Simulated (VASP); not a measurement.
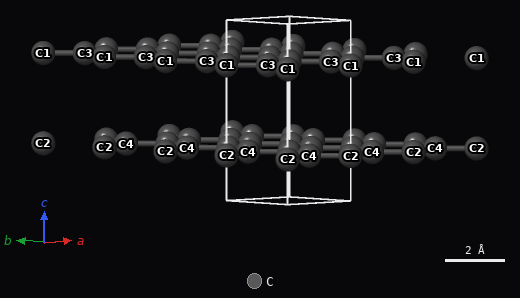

Crystalline C (set up in P6_3/mmc), before the relaxation. A ball-and-stick model of the cell of the calculation, repeated 3 × 4 × 1 with one cell outlined, seen from a free direction.

The run lets cell and atoms move.

Computed with VASP, Kohn-Sham DFT of a periodic cell, PBE with D3(BJ), VASP PAW PBE potentials, recommended.

Input
```
SYSTEM = C
ALGO     = Normal         ! electronic algorithm
EDIFF    = 1E-7           ! SCF threshold, eV
EDIFFG   = -0.002         ! ionic threshold
ENCUT    = 350            ! plane-wave cutoff, eV
GGA      = PE             ! functional
IBRION   = 2              ! ionic algorithm
ISIF     = 3              ! what is computed and relaxed
ISMEAR   = 0              ! smearing method
IVDW     = 12             ! dispersion correction
KPAR     = 4            
LASPH    = .True.         ! aspherical terms in the spheres
LCHARG   = .False.        ! write CHGCAR
LREAL    = .False.        ! projectors in reciprocal space
LWAVE    = .False.        ! write WAVECAR
NELM     = 60             ! most SCF steps
NSW      = 80             ! ionic steps
PREC     = Accurate       ! precision mode
SIGMA    = 0.02           ! smearing width, eV
```

Run as
```bash
cat potpaw_PBE.64/C/POTCAR > POTCAR
mpirun -np 4 vasp_std > vasp.out
```

The structure:
```
C
1.0
     2.45712    0.00000    0.00000
    -1.22856    2.12793    0.00000
     0.00000    0.00000    6.22946
C
4
Direct
  0.00000 0.00000 0.75000
  0.00000 0.00000 0.25000
  0.33333 0.66667 0.75000
  0.66667 0.33333 0.25000
```

Q: Predict the outcome.

A: No atom moves by more than 0.005 Å relative to the cell. The drawn cell changes as follows: a = b 2.457 → 2.456 Å (−0.1 %), c 6.229 → 6.055 Å (−2.8 %); the volume changes by −2.9 %. The space group stays P6_3/mmc (No. 194). After 4 geometry steps the energy has fallen by 12.7 meV per cell of the calculation. All forces vanish by symmetry, so only the cell relaxes. Pressure: −2.26 GPa at the start and 0.01 GPa at the end. It ran on 4 threads of Intel(R) Xeon(R) 6975P-C (Granite Rapids) (shared host).

After the run, drawn alike:

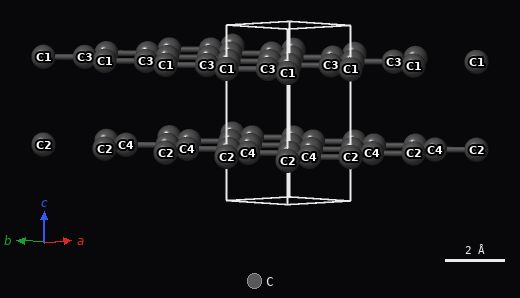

Time and hardware: the PBE+D3(BJ) cell relaxation behind this (4 atoms in its input) took 8.5 s (wall time) on 4 MPI ranks of Intel Xeon 6975P-C (Granite Rapids). The machine was shared with other jobs, which can slow a run.

A closer look at the VASP input:

There is a fault in the input of the VASP run above. ENCUT = 350 eV lies below the default cutoff (ENMAX) of the C potential. An incomplete basis shows most in the stress, where it acts as a false pressure (Pulay stress), and so also in a relaxed cell. The usual choice for stresses is about 1.3 times the largest ENMAX.

So the calculation was run again with this line in the INCAR, all else as before:

```
ENCUT = 520
```

|  | first run | second run |
| --- | --- | --- |
| relaxed volume per atom (Å³) | 7.91 | 8.80 |
| relaxed length of the first cell vector (Å) | 2.456 | 2.466 |
| relaxed length of the third cell vector (Å) | 6.055 | 6.681 |

With the change the relaxed volume per atom grows by 0.89 Å³ (11 %). As far as this setting goes, the second run's values are the better ones. But the second run ends far from its input cell, whose plane waves it kept, so it should be relaxed again from there. The other settings and the input cell are as before, and weren't tested. The table's cell vectors are those of the input file, which needn't be the axes named or drawn above.

Both runs used VASP 6.6.1, the later one in a build with local bug fixes that don't change this comparison. The second took 112 s on one core of an Intel Xeon 6975P-C, on a shared host.
